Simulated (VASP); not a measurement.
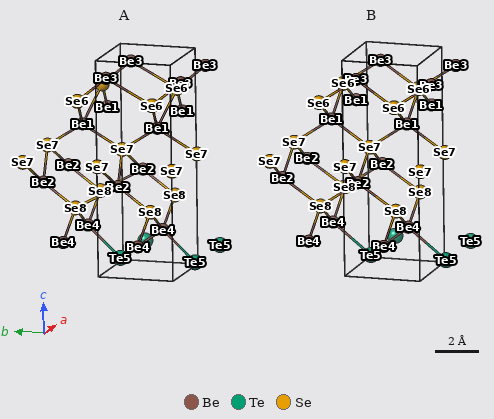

Two geometries of crystalline Be$_{4}$TeSe$_{3}$ (a generated structure, set up in P1), drawn at one scale. One is the start of a relaxation, the other its converged end. A ball-and-stick model of the cell of the calculation, reduced to other axes, repeated 2 × 2 × 1 with one cell outlined, seen from a free direction. Lengths and directions refer to the drawn axes.

The calculation used Kohn-Sham DFT of a periodic cell, PBE, VASP PAW PBE potentials, recommended in VASP 6.6.1. (plane-wave cutoff 520 eV; k-point mesh 5 × 5 × 2; occupations gaussian; smearing width 0.05 eV; no spin polarisation)

> Which geometry has the lower energy?

Structure B is the relaxed one. The run lets cell and atoms move. Be2 moves most relative to the cell: 0.36 Å roughly along [−3 3 1]. Largest moves by element: Be 0.36 Å, Se 0.25 Å, Te 0.21 Å. The drawn cell changes as follows: a 3.695 → 3.762 Å (+1.8 %), b 3.720 → 3.759 Å (+1.1 %), c 10.668 → 10.576 Å (−0.9 %), α 90.8° → 90.0°, β 92.3° → 90.1°, γ 91.2° → 90.0°; the volume changes by +2.1 %. Near-neighbour distances that change, for instance: Te5–Se6 3.429 → 3.827 Å, Be3–Se6 1.925 → 2.264 Å, Be1–Se6 2.588 → 2.267 Å, Be3–Se6 (another image) 2.565 → 2.264 Å. Among the angles between lasting bonds that change: Se7–Be2–Se8 125.0° → 108.2°, Se7–Be2–Se8 91.6° → 108.3°, Be1–Se6–Be3 124.4° → 108.1°. The space group stays P1 (No. 1). The energy falls by 235 meV per atom in 17 geometry steps. The largest force component goes from 3.4 to 0.024 eV/Å. The pressure goes from 6.00 to 0.02 GPa.

The PBE cell relaxation behind this (8 atoms in its input) needed 6.6 min (wall time) on one MPI rank of Intel Xeon Platinum 8259CL (Skylake/Cascade Lake). Launch command: `mpirun -np 1 vasp_std > vasp.out`. The host was shared, so the time is rough.

Refining the calculation:

The output of the VASP run above holds a warning:

```
You have a (more or less) 'small supercell' and for smaller cells
it is recommended to use the reciprocal-space projection scheme!
The real-space optimization is not efficient for small cells and it
is also less accurate ...
Therefore, set LREAL=.FALSE. in the INCAR file.
```

LREAL = Auto evaluates the projectors on a real-space grid. That approximation is meant to save time in large cells, and LREAL = .FALSE. avoids its error.

The run was repeated with this line in the INCAR, all else as before:

```
LREAL = .FALSE.
```

The warning no longer appears.

|  | first run | second run |
| --- | --- | --- |
| relaxed length of the first cell vector (Å) | 3.759 | 3.762 |
| relaxed length of the second cell vector (Å) | 3.762 | 3.761 |
| relaxed length of the third cell vector (Å) | 10.576 | 10.574 |
| gap on the k mesh (eV) | 2.14 | 2.14 |

Here the values hardly move, which could only be known by checking. The table's cell vectors are those of the input file, which needn't be the axes named or drawn above.

Both runs used VASP 6.6.1, the later one in a build with local bug fixes. The second took 289 s on one core of an Intel Xeon 6975P-C, on a shared host.
